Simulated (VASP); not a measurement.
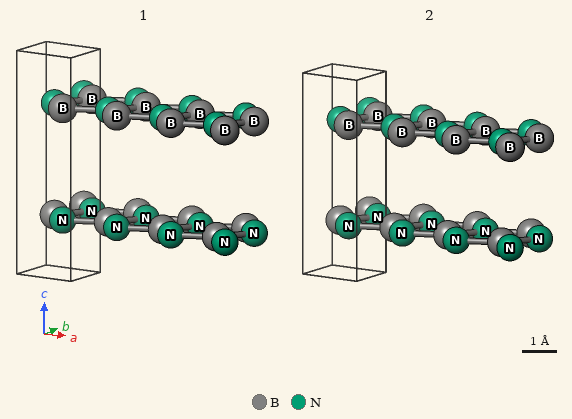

Two geometries of crystalline BN (set up in P6_3/mmc), drawn at one scale. One is the start of a relaxation, the other its converged end. A ball-and-stick model of the cell of the calculation, repeated 4 × 2 × 1 with one cell outlined, seen slightly off an axis.

Theory: Kohn-Sham DFT of a periodic cell, PBE with D3(BJ), VASP PAW PBE potentials, recommended in VASP 6.6.1. Set-up: plane-wave cutoff 350 eV; k-point mesh 15 × 15 × 6; occupations gaussian; smearing width 0.02 eV; no spin polarisation.

Q: Which one is relaxed?

A: Structure 2 is the relaxed one. The run lets cell and atoms move. No atom moves by more than 0.005 Å relative to the cell. Cell: a = b 2.498 → 2.489 Å (−0.4 %), c 6.636 → 5.972 Å (−10.0 %). Volume −10.7 %. Some distances before and after: B–N 1.442 → 1.437 Å. The space group stays P6_3/mmc (No. 194). Over 11 geometry steps the energy falls by 37.3 meV per atom. All forces vanish by symmetry, so only the cell relaxes. Pressure: −8.50 GPa at the start and 0.01 GPa at the end. The volume changes by over a tenth within one run on a fixed set of plane waves, so the end point should be relaxed again from the new cell. It ran on 1 thread of Intel(R) Xeon(R) 6975P-C (Granite Rapids), with other jobs on the host.

Timing: the PBE+D3(BJ) cell relaxation behind this (4 atoms in its input) took 58 s (wall time) on one MPI rank of Intel Xeon 6975P-C (Granite Rapids). Command: `mpirun -np 1 vasp_std > vasp.out`. The machine was shared with other jobs, which can slow a run.

A closer look at the VASP input:

A setting needs another look in the VASP run above. ENCUT = 350 eV lies below the default cutoff (ENMAX) of the N potential. An incomplete basis shows most in the stress, where it acts as a false pressure (Pulay stress), and so also in a relaxed cell. The usual choice for stresses is about 1.3 times the largest ENMAX.

So the calculation was run again with this line in the INCAR, all else as before:

```
ENCUT = 520
```

|  | first run | second run |
| --- | --- | --- |
| relaxed volume per atom (Å³) | 8.01 | 8.96 |
| relaxed length of the first cell vector (Å) | 2.489 | 2.507 |
| relaxed length of the third cell vector (Å) | 5.972 | 6.586 |
| gap on the k mesh (eV) | 4.20 | 4.27 |

With the change the relaxed volume per atom grows by 0.95 Å³ (12 %) and the gap rises by 0.07 eV. As far as this setting goes, the second run's values are the better ones. The other settings and the input cell are as before, and weren't tested. The table's cell vectors are those of the input file, which needn't be the axes named or drawn above.

Both runs used VASP 6.6.1, the later one in a build with local bug fixes that don't change this comparison. The second took 138 s on one core of an Intel Xeon 6975P-C, on a shared host.
